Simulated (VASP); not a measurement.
# Ca(100) in VASP, part 3 of 3

Aim: model Ca(100) by a slab and find how far its highest filled level lies below the vacuum.

VASP 6.6.1; LDA; plane waves and PAW (Ca_pv).

So far. Step 2 (Potential and states of the slab): The vacuum level lies 2.91 eV above the Fermi level at the upper face; both faces agree, as the slab has next to no dipole. Step 3 (The slab in a field, field -0.05): Energy at zero smearing: -14.24435 eV.

## (4) The slab in a field, field 0.05

Contents of INCAR:

```
SYSTEM = Ca
PREC = Normal
ENCUT = 300
EDIFF = 1E-06
NELM = 120
ISMEAR = -1
SIGMA = 0.1
LREAL = .FALSE.
ALGO = Fast
GGA = CA
NBANDS = 35
LORBIT = 11
LWAVE = .FALSE.
LCHARG = .FALSE.
KPAR = 2
IDIPOL = 3
LDIPOL = .TRUE.
DIPOL = 0.5 0.5 0.5
EFIELD = 0.05
LVHAR = .TRUE.
```

Contents of POSCAR:

```
Ca
1.0
    3.9456558390      0.0000000000      0.0000000000
    0.0000000000      3.9456558390      0.0000000000
    0.0000000000      0.0000000000     34.7400000000
Ca
7
Direct
    0.0000000000      0.0000000000      0.2590673575
    0.5000000000      0.5000000000      0.3393782383
    0.0000000000      0.0000000000      0.4196891192
    0.5000000000      0.5000000000      0.5000000000
    0.0000000000      0.0000000000      0.5803108808
    0.5000000000      0.5000000000      0.6606217617
    0.0000000000      0.0000000000      0.7409326425
```

Contents of KPOINTS:

```
Automatic mesh
0
Gamma
14 14 1
0 0 0
```

PAW data sets: Ca_pv (LDA family, release 64).

Command:

```
> mpirun -np 2 vasp_std
```

The program printed:

```text
[... set-up lines as in an earlier step ...]
 entering main loop
       N       E                     dE             d eps       ncg     rms          rms(c)
DAV:   1     0.470318043982E+03    0.47032E+03   -0.18580E+04  2830   0.150E+03
DAV:   2     0.688419196816E+02   -0.40148E+03   -0.39944E+03  2760   0.429E+02
DAV:   3    -0.877091290903E+01   -0.77613E+02   -0.76804E+02  3453   0.205E+02
[... 3 lines left out ...]
RMM:   7    -0.184420645350E+02    0.24129E+02   -0.82058E+00  3727   0.160E+01    0.385E+00
RMM:   8    -0.149544542530E+02    0.34876E+01   -0.21982E+00  3515   0.754E+00    0.188E+00
RMM:   9    -0.162059048133E+02   -0.12515E+01   -0.16933E+00  3624   0.482E+00    0.349E+00
RMM:  10    -0.144726427157E+02    0.17333E+01   -0.57943E-01  3542   0.444E+00    0.915E-01
RMM:  11    -0.143847076688E+02    0.87935E-01   -0.21628E-01  3961   0.177E+00    0.433E-01
RMM:  12    -0.144607073817E+02   -0.76000E-01   -0.24626E-01  3668   0.139E+00    0.653E-01
RMM:  13    -0.143995944799E+02    0.61113E-01   -0.91879E-02  3968   0.954E-01    0.346E-01
RMM:  14    -0.143894431340E+02    0.10151E-01   -0.49167E-02  3715   0.610E-01    0.175E-01
RMM:  15    -0.143860735069E+02    0.33696E-02   -0.22556E-02  3860   0.413E-01    0.576E-02
RMM:  16    -0.143880439356E+02   -0.19704E-02   -0.16088E-02  4082   0.232E-01    0.485E-02
RMM:  17    -0.143888485972E+02   -0.80466E-03   -0.68624E-03  3837   0.184E-01    0.312E-02
RMM:  18    -0.143895147143E+02   -0.66612E-03   -0.50087E-03  3890   0.114E-01    0.197E-02
RMM:  19    -0.143900519650E+02   -0.53725E-03   -0.30673E-03  3835   0.668E-02    0.153E-02
RMM:  20    -0.143903589330E+02   -0.30697E-03   -0.19193E-03  3209   0.501E-02    0.513E-03
RMM:  21    -0.143905765227E+02   -0.21759E-03   -0.14925E-03  2807   0.356E-02    0.312E-03
RMM:  22    -0.143907113026E+02   -0.13478E-03   -0.98597E-04  2752   0.288E-02    0.183E-03
RMM:  23    -0.143908047604E+02   -0.93458E-04   -0.83567E-04  2719   0.224E-02    0.276E-03
RMM:  24    -0.143908658552E+02   -0.61095E-04   -0.55706E-04  2684   0.187E-02    0.191E-03
RMM:  25    -0.143909198260E+02   -0.53971E-04   -0.46751E-04  2645   0.182E-02    0.918E-04
RMM:  26    -0.143909590916E+02   -0.39266E-04   -0.35194E-04  2417   0.122E-02    0.106E-03
RMM:  27    -0.143909909486E+02   -0.31857E-04   -0.28876E-04  2387   0.122E-02    0.738E-04
RMM:  28    -0.143910159758E+02   -0.25027E-04   -0.23878E-04  2340   0.966E-03    0.652E-04
RMM:  29    -0.143910379660E+02   -0.21990E-04   -0.19452E-04  2377   0.857E-03    0.402E-04
RMM:  30    -0.143910566937E+02   -0.18728E-04   -0.17096E-04  2281   0.762E-03    0.209E-04
[...]
RMM:  67    -0.143912414294E+02   -0.20161E-05   -0.19313E-05   983   0.254E-03    0.259E-03
RMM:  68    -0.143912437526E+02   -0.23232E-05   -0.21800E-05   939   0.209E-03    0.262E-03
RMM:  69    -0.143912466225E+02   -0.28699E-05   -0.26910E-05   915   0.228E-03    0.262E-03
RMM:  70    -0.143912495528E+02   -0.29303E-05   -0.26647E-05   929   0.242E-03    0.264E-03
RMM:  71    -0.143912543673E+02   -0.48146E-05   -0.43510E-05  1205   0.228E-03    0.258E-03
RMM:  72    -0.143912569687E+02   -0.26014E-05   -0.20281E-05   938   0.227E-03    0.263E-03
RMM:  73    -0.143912608933E+02   -0.39246E-05   -0.37237E-05   951   0.259E-03    0.266E-03
RMM:  74    -0.143912626890E+02   -0.17957E-05   -0.14797E-05   911   0.210E-03    0.269E-03
RMM:  75    -0.143912653190E+02   -0.26300E-05   -0.25138E-05   876   0.205E-03    0.272E-03
RMM:  76    -0.143912663992E+02   -0.10802E-05   -0.11359E-05  1193   0.232E-03    0.258E-03
RMM:  77    -0.143912675708E+02   -0.11716E-05   -0.11407E-05  1001   0.233E-03    0.263E-03
RMM:  78    -0.143912684177E+02   -0.84686E-06   -0.84056E-06   998   0.249E-03
   1 F= -.14391268E+02 E0= -.14244296E+02  d E =-.293945E+00
```

Run time: 4.9 min. Hardware: 2 MPI ranks of AMD EPYC 7R43, shared host; peak memory 0.6 GiB; 9.7 min of CPU time.

OUTCAR, selected parts (step 4):

```text
The static configuration has the point symmetry D_4h.

 Found     36 irreducible k-points:

   NELECT =      56.0000    total number of electrons

 dipolmoment           0.000000      0.000000      0.093440 electrons x Angstroem

 E-fermi :  -0.1230

 k-point     1 :       0.0000    0.0000    0.0000
  band No.  band energies     occupation
    ...
     24      -3.3440      2.00000
     25      -2.7898      2.00000
     26      -2.1222      2.00000
     27      -1.4310      2.00000
     28      -0.8459      1.99855
     29       0.3157      0.02456
     30       0.4142      0.00924
     31       0.4804      0.00478
     32       0.6339      0.00103
     33       0.9625      0.00004
    ...

 k-point     2 :       0.0714    0.0000    0.0000
  band No.  band energies     occupation
    ...
     24      -3.2903      2.00000
     25      -2.7381      2.00000
     26      -2.0726      2.00000
     27      -1.3833      1.99999
     28      -0.7992      1.99769
     29       0.3360      0.02010
     30       0.3817      0.01278
     31       0.4212      0.00862
     32       0.4928      0.00422
     33       0.6870      0.00061
    ...

  Total       -4.5632468     -4.5632468     -3.9463915      0.0000000     -0.0000000      0.0000000
  in kB      -13.5181209    -13.5181209    -11.6907543      0.0000000     -0.0000000      0.0000000
  external PRESSURE =     -12.9089987 kB  Pullay stress =       0.0000000 kB

 POSITION                                       TOTAL-FORCE (eV/Angst)
 -----------------------------------------------------------------------------------
      0.00000      0.00000      9.00000         0.000000      0.000000      0.288646
      1.97283      1.97283     11.79000         0.000000     -0.000000     -0.086709
      0.00000      0.00000     14.58000         0.000000     -0.000000     -0.001875
      1.97283      1.97283     17.37000         0.000000      0.000000      0.000301
      0.00000      0.00000     20.16000         0.000000     -0.000000      0.001968
      1.97283      1.97283     22.95000        -0.000000      0.000000      0.084887
      0.00000      0.00000     25.74000         0.000000      0.000000     -0.287218
 -----------------------------------------------------------------------------------
    total drift:                                0.000000      0.000000     -0.001099

  FREE ENERGIE OF THE ION-ELECTRON SYSTEM (eV)
  ---------------------------------------------------
  free  energy   TOTEN  =       -14.3912684177 eV

  energy  without entropy=      -14.0973234583  energy(sigma->0) =      -14.24429594

 vacuum level on the upper side and lower side of the slab         2.482         3.086

 total charge
# of ion       s       p       d       tot
------------------------------------------
    1        0.357   6.071   0.217   6.645
    2        0.334   6.096   0.266   6.696
    3        0.337   6.097   0.260   6.694
    4        0.337   6.097   0.260   6.694
    5        0.337   6.097   0.260   6.694
    6        0.334   6.096   0.266   6.695
    7        0.356   6.071   0.216   6.644
--------------------------------------------------
tot          2.392  42.624   1.745  46.761

[... 8 parts as in an earlier step ...]

[... 5 further parts left out ...]
```

This step gave:

```yaml
electronic_cycles: 78
fermi_energy: -0.123 eV
dipole_moment: 0, 0, 0.09344 e·Å
```

The planar average of the electrostatic potential oscillates, so the rows of the table below give means over windows of 2.78 Å about each position, cut where the curve ends. Its maxima inside the range that stand out by 2 % of the span (Å: eV): 0.5: 3.21, 10.4: 1.04, 13.2: 0.966, 16.0: 0.975, 18.8: 0.974, 21.5: 0.966, 24.3: 1.04, 29.4: 2.82. Its minima: 9.0: -5.57, 11.8: -5.23, 14.6: -5.27, 17.4: -5.27, 20.1: -5.27, 22.9: -5.23, 25.7: -5.57, 34.3: 2.60.

Zero at the Fermi level. The planar average of the electrostatic potential by height; means over each step:

| height (Å) | planar average of the electrostatic potential (eV) |
| --- | --- |
| 1.39 | 3.14 |
| 4.17 | 3.02 |
| 6.95 | 1.75 |
| 9.73 | -2.03 |
| 12.51 | -1.88 |
| 15.29 | -1.89 |
| 18.07 | -1.89 |
| 20.85 | -1.90 |
| 23.63 | -1.86 |
| 26.41 | -1.71 |
| 29.19 | 2.75 |
| 31.97 | 2.72 |

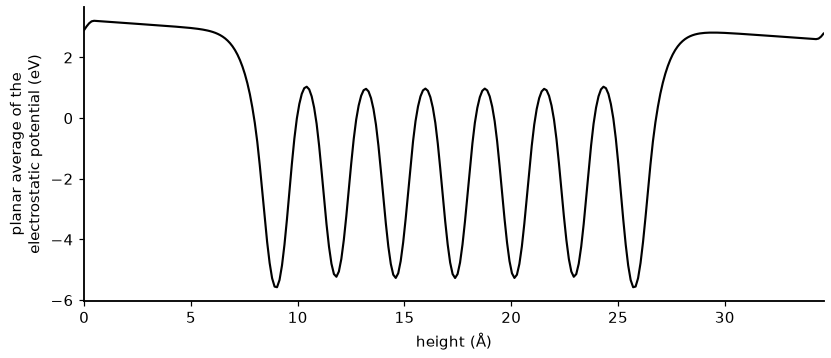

Planar average of the electrostatic potential against height.

Force by atom:

| atom | x (eV/Å) | y (eV/Å) | z (eV/Å) | size |
| --- | --- | --- | --- | --- |
| Ca1 | 0.000 | 0.000 | 0.289 | 0.289 |
| Ca2 | 0.000 | 0.000 | -0.087 | 0.087 |
| Ca3 | 0.000 | 0.000 | -0.002 | 0.002 |
| Ca4 | 0.000 | 0.000 | 0.000 | 0.000 |
| Ca5 | 0.000 | 0.000 | 0.002 | 0.002 |
| Ca6 | 0.000 | 0.000 | 0.085 | 0.085 |
| Ca7 | 0.000 | 0.000 | -0.287 | 0.287 |

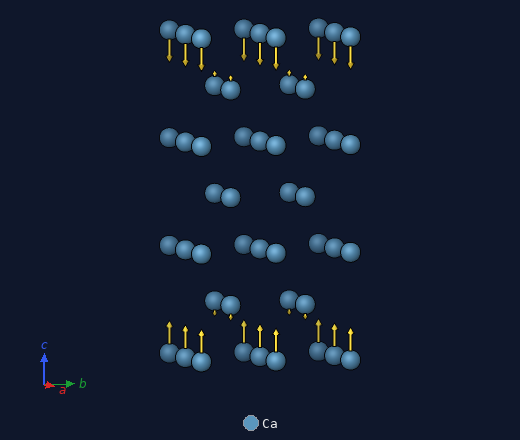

Force as arrows, the longest 0.289 eV/Å. 2×2×1 cells are drawn. Some periodic images of atoms are drawn too.

Energy at zero smearing: -14.24430 eV.

## (5) The slab in a field, field 0.1

INCAR: that of step 4 with these lines changed.

```diff
@@ -18,3 +18,3 @@
 DIPOL = 0.5 0.5 0.5
-EFIELD = 0.05
+EFIELD = 0.1
 LVHAR = .TRUE.
```

POSCAR is that of step 4.

KPOINTS is that of step 4.

Command:

```
> mpirun -np 2 vasp_std
```

The program printed:

```text
[... set-up lines as in an earlier step ...]
 entering main loop
       N       E                     dE             d eps       ncg     rms          rms(c)
DAV:   1     0.470866308707E+03    0.47087E+03   -0.18576E+04  2822   0.150E+03
DAV:   2     0.694694626166E+02   -0.40140E+03   -0.39937E+03  2712   0.429E+02
DAV:   3    -0.980261954097E+01   -0.79272E+02   -0.78546E+02  3640   0.207E+02
DAV:   4    -0.160735224031E+02   -0.62709E+01   -0.61834E+01  3704   0.682E+01
[...]
RMM:  35    -0.143966859253E+02   -0.15382E-03   -0.13375E-03  2739   0.166E-02    0.278E-03
RMM:  36    -0.143970019761E+02   -0.31605E-03   -0.23455E-03  2505   0.135E-02    0.472E-03
RMM:  37    -0.143972799965E+02   -0.27802E-03   -0.22496E-03  2468   0.111E-02    0.873E-03
WARNING in EDDRMM: call to ZHEGV failed, returncode =   8  4     26
RMM:  38    -0.143974081439E+02   -0.12815E-03   -0.11466E-03  2359   0.969E-03    0.105E-02
RMM:  39    -0.143975220300E+02   -0.11389E-03   -0.11674E-03  2600   0.101E-02    0.855E-03
RMM:  40    -0.143976112294E+02   -0.89199E-04   -0.86265E-04  2308   0.809E-03    0.920E-03
RMM:  41    -0.143976882432E+02   -0.77014E-04   -0.75512E-04  2098   0.638E-03    0.959E-03
RMM:  42    -0.143977514863E+02   -0.63243E-04   -0.63041E-04  2070   0.634E-03    0.999E-03
RMM:  43    -0.143978019739E+02   -0.50488E-04   -0.51787E-04  2442   0.734E-03    0.862E-03
RMM:  44    -0.143978418588E+02   -0.39885E-04   -0.43979E-04  2524   0.809E-03    0.457E-03
WARNING in EDDRMM: call to ZHEGV failed, returncode =   6  3     28
RMM:  45    -0.143978783614E+02   -0.36503E-04   -0.35858E-04  2365   0.575E-03    0.351E-03
RMM:  46    -0.143979105106E+02   -0.32149E-04   -0.31603E-04  2026   0.480E-03    0.357E-03
RMM:  47    -0.143979367889E+02   -0.26278E-04   -0.25890E-04  1845   0.494E-03    0.356E-03
RMM:  48    -0.143979610783E+02   -0.24289E-04   -0.23831E-04  1564   0.491E-03    0.367E-03
RMM:  49    -0.143979817374E+02   -0.20659E-04   -0.20194E-04  1448   0.431E-03    0.380E-03
RMM:  50    -0.143980014655E+02   -0.19728E-04   -0.19045E-04  1517   0.420E-03    0.395E-03
RMM:  51    -0.143980182483E+02   -0.16783E-04   -0.16290E-04  2114   0.650E-03    0.307E-03
WARNING in EDDRMM: call to ZHEGV failed, returncode =   8  4     24
RMM:  52    -0.143980335482E+02   -0.15300E-04   -0.15257E-04  1977   0.425E-03    0.236E-03
RMM:  53    -0.143980469365E+02   -0.13388E-04   -0.13192E-04  1846   0.426E-03    0.217E-03
RMM:  54    -0.143980593756E+02   -0.12439E-04   -0.12218E-04  1953   0.449E-03    0.206E-03
RMM:  55    -0.143980704108E+02   -0.11035E-04   -0.10854E-04  1912   0.415E-03    0.199E-03
WARNING in EDDRMM: call to ZHEGV failed, returncode =   6  3     23
RMM:  56    -0.143980802029E+02   -0.97921E-05   -0.99220E-05  1557   0.381E-03    0.157E-03
RMM:  57    -0.143980893768E+02   -0.91739E-05   -0.89447E-05  1405   0.345E-03    0.168E-03
RMM:  58    -0.143980977088E+02   -0.83320E-05   -0.80603E-05  1271   0.309E-03    0.185E-03
RMM:  59    -0.143981053297E+02   -0.76209E-05   -0.73599E-05  1504   0.326E-03    0.208E-03
[...]
RMM:  89    -0.143981955001E+02   -0.13715E-05   -0.13720E-05   882   0.168E-03    0.281E-03
RMM:  90    -0.143981970256E+02   -0.15255E-05   -0.15138E-05   894   0.169E-03    0.284E-03
RMM:  91    -0.143981978046E+02   -0.77901E-06   -0.13586E-05  1785   0.400E-03    0.227E-03
WARNING in EDDRMM: call to ZHEGV failed, returncode =   6  3     30
RMM:  92    -0.143981992404E+02   -0.14358E-05   -0.14482E-05  1242   0.339E-03    0.229E-03
RMM:  93    -0.143982005729E+02   -0.13325E-05   -0.13568E-05  1319   0.375E-03    0.232E-03
RMM:  94    -0.143982018929E+02   -0.13200E-05   -0.13665E-05  1338   0.329E-03    0.230E-03
RMM:  95    -0.143982032629E+02   -0.13699E-05   -0.13482E-05  1210   0.272E-03    0.234E-03
[...]
RMM: 106    -0.143982166330E+02   -0.11239E-05   -0.11560E-05  1250   0.312E-03    0.201E-03
RMM: 107    -0.143982177125E+02   -0.10795E-05   -0.11018E-05   957   0.292E-03    0.202E-03
RMM: 108    -0.143982188389E+02   -0.11264E-05   -0.11344E-05   916   0.277E-03    0.202E-03
WARNING in EDDRMM: call to ZHEGV failed, returncode =   6  3     30
RMM: 109    -0.143982198928E+02   -0.10539E-05   -0.10670E-05   905   0.301E-03    0.204E-03
RMM: 110    -0.143982210078E+02   -0.11150E-05   -0.11297E-05   907   0.307E-03    0.205E-03
RMM: 111    -0.143982218309E+02   -0.82305E-06   -0.10610E-05  1693   0.388E-03    0.183E-03
RMM: 112    -0.143982228375E+02   -0.10066E-05   -0.11111E-05  1566   0.392E-03    0.179E-03
[...]
RMM: 118    -0.143982294418E+02   -0.12708E-05   -0.13147E-05  1235   0.345E-03    0.115E-03
RMM: 119    -0.143982307876E+02   -0.13458E-05   -0.13056E-05  1112   0.312E-03    0.101E-03
RMM: 120    -0.143982322810E+02   -0.14933E-05   -0.14578E-05  1385   0.361E-03
 -----------------------------------------------------------------------------
|                                                                             |
|           W    W    AA    RRRRR   N    N  II  N    N   GGGG   !!!           |
|           W    W   A  A   R    R  NN   N  II  NN   N  G    G  !!!           |
|           W    W  A    A  R    R  N N  N  II  N N  N  G       !!!           |
|           W WW W  AAAAAA  RRRRR   N  N N  II  N  N N  G  GGG   !            |
|           WW  WW  A    A  R   R   N   NN  II  N   NN  G    G                |
|           W    W  A    A  R    R  N    N  II  N    N   GGGG   !!!           |
|                                                                             |
|     The electronic self-consistency was not achieved in the given           |
|     number of steps (NELM). The forces and other quantities evaluated       |
|     might not be reliable so examine the results carefully. If you find     |
|     spurious results, we suggest increasing NELM, if you were close to      |
|     convergence or switching to a different ALGO or adjusting the           |
|     density mixing parameters otherwise.                                    |
|                                                                             |
 -----------------------------------------------------------------------------

   1 F= -.14398232E+02 E0= -.14251278E+02  d E =-.293909E+00
```

Run time: 7.7 min. Hardware: 2 MPI ranks; peak memory 0.59 GiB.

From OUTCAR (step 5):

```text
 dipolmoment           0.000000      0.000000      0.185996 electrons x Angstroem

 k-point     1 :       0.0000    0.0000    0.0000
  band No.  band energies     occupation
    ...
     24      -3.3461      2.00000
     25      -2.7919      2.00000
     26      -2.1243      2.00000
     27      -1.4330      2.00000
     28      -0.8482      1.99855
     29       0.2936      0.02987
     30       0.3800      0.01270
     31       0.4134      0.00912
     32       0.4880      0.00433
     33       0.6655      0.00074
    ...

  Total       -4.5581485     -4.5581485     -3.9425285      0.0000000      0.0000000      0.0000000
  in kB      -13.5030177    -13.5030177    -11.6793105      0.0000000      0.0000000      0.0000000
  external PRESSURE =     -12.8951153 kB  Pullay stress =       0.0000000 kB

 POSITION                                       TOTAL-FORCE (eV/Angst)
 -----------------------------------------------------------------------------------
      0.00000      0.00000      9.00000         0.000000     -0.000000      0.288942
      1.97283      1.97283     11.79000         0.000000     -0.000000     -0.086659
      0.00000      0.00000     14.58000         0.000000      0.000000     -0.001852
      1.97283      1.97283     17.37000         0.000000     -0.000000      0.000274
      0.00000      0.00000     20.16000         0.000000     -0.000000      0.001805
      1.97283      1.97283     22.95000         0.000000     -0.000000      0.084075
      0.00000      0.00000     25.74000         0.000000      0.000000     -0.286585
 -----------------------------------------------------------------------------------
    total drift:                                0.000000     -0.000000     -0.000230

  FREE ENERGIE OF THE ION-ELECTRON SYSTEM (eV)
  ---------------------------------------------------
  free  energy   TOTEN  =       -14.3982322810 eV

  energy  without entropy=      -14.1043231986  energy(sigma->0) =      -14.25127774

 vacuum level on the upper side and lower side of the slab         2.178         3.397

[... 8 parts as in an earlier step ...]

[... 11 further parts left out ...]
[key lines of the parts left out:]
E-fermi :  -0.1253
```

The electronic loop did not meet EDIFF within NELM cycles, so this run is left out of the comparison.

## (6) Putting the energies together

This step: slab, LDA; plane waves and PAW (VASP 6.6.1).

Derived from the runs above.

This step gave:

* polarisability per area of the slab or monolayer: 1.727 Å

VASP counts both for electrons: a positive EFIELD is a field along -c, and a positive dipole, in electrons times A, points along -c. Field, by row:

| EFIELD (eV/Å) | dipole along z (e Å) | energy change (eV) |
| --- | --- | --- |
| -0.05 | -0.09327 | -0.002796 |
| 0 | 0 | 0 |
| 0.05 | 0.09344 | -0.00274 |

The polarisability is the slope of the dipole against the field, as a volume for each unit of area.

## (7) Outcome

```yaml
work_function_of_the_clean_slab: 2.91 eV
polarisability_per_area_of_the_slab_or_monolayer: 1.73 Å
```

In words: The work function is 2.91 eV at both faces. No atom was relaxed. The cell in the plane was kept as given and was not relaxed here.

## Getting the failed run to converge

The run in a field in step 5 didn't reach self-consistency in the 120 steps that NELM allowed. Late in its longest cycle it stood at:

```text
RMM: 118    -0.143982294418E+02   -0.12708E-05   -0.13147E-05  1235   0.345E-03    0.115E-03
RMM: 119    -0.143982307876E+02   -0.13458E-05   -0.13056E-05  1112   0.312E-03    0.101E-03
RMM: 120    -0.143982322810E+02   -0.14933E-05   -0.14578E-05  1385   0.361E-03
```

VASP says so:

```text
 -----------------------------------------------------------------------------
|                                                                             |
|           W    W    AA    RRRRR   N    N  II  N    N   GGGG   !!!           |
|           W    W   A  A   R    R  NN   N  II  NN   N  G    G  !!!           |
|           W    W  A    A  R    R  N N  N  II  N N  N  G       !!!           |
|           W WW W  AAAAAA  RRRRR   N  N N  II  N  N N  G  GGG   !            |
|           WW  WW  A    A  R   R   N   NN  II  N   NN  G    G                |
|           W    W  A    A  R    R  N    N  II  N    N   GGGG   !!!           |
|                                                                             |
|     The electronic self-consistency was not achieved in the given           |
|     number of steps (NELM). The forces and other quantities evaluated       |
|     might not be reliable so examine the results carefully. If you find     |
|     spurious results, we suggest increasing NELM, if you were close to      |
|     convergence or switching to a different ALGO or adjusting the           |
|     density mixing parameters otherwise.                                    |
|                                                                             |
 -----------------------------------------------------------------------------
```

The new tries, beside the failed run:

| run | outcome | wall time |
| --- | --- | --- |
| first run | not converged after 120 cycles | 7.7 min |
| the same settings | not converged after 120 cycles | 4.4 min |
| Davidson's method in place of the faster RMM-DIIS and more electronic steps | converged after 39 cycles | 2.1 min |

The first run was on 2 MPI ranks of AMD EPYC 7R43 (Zen 3), shared host. The new runs used another build of VASP 6.6.1, on 4 MPI ranks of AMD EPYC (Zen 4) in a virtual machine, shared host. The input that worked differs from the first in these lines:

```diff
-NELM = 120
+NELM = 400
-ALGO = Fast
+ALGO = Normal
-KPAR = 2
+KPAR = 4
```

KPAR shares the k points among the ranks. Started by `mpirun -np 4 vasp_std`, it ends with:

```text
DAV:  37    -0.143983792509E+02   -0.16723E-05   -0.27906E-06  1837   0.138E-02    0.568E-04
DAV:  38    -0.143983812353E+02   -0.19844E-05   -0.10202E-06  2053   0.560E-03    0.609E-04
DAV:  39    -0.143983814188E+02   -0.18353E-06   -0.30360E-07  1538   0.467E-03
   1 F= -.14398381E+02 E0= -.14250932E+02  d E =-.294899E+00
```

Among its results: energy -14.2509 eV; no gap.

[Lines on the potential files, build, host, timing and source positions are cut from VASP's logs without a mark.]

[Logs are printed without paths, hosts, clocks, repeated set-up lines and the standing remarks that a program may print on its own settings, such as how far it seeks lower states.]

[Hosts, paths, dates, database ids (printed as entryN), source tags and the programs' standing remarks are cut or masked in the printed files.]

[Runs that stopped without an error message from VASP are left out.]

[In band tables of VASP the shares of atoms and orbitals are scaled to a sum of 1 inside the atoms' spheres.]
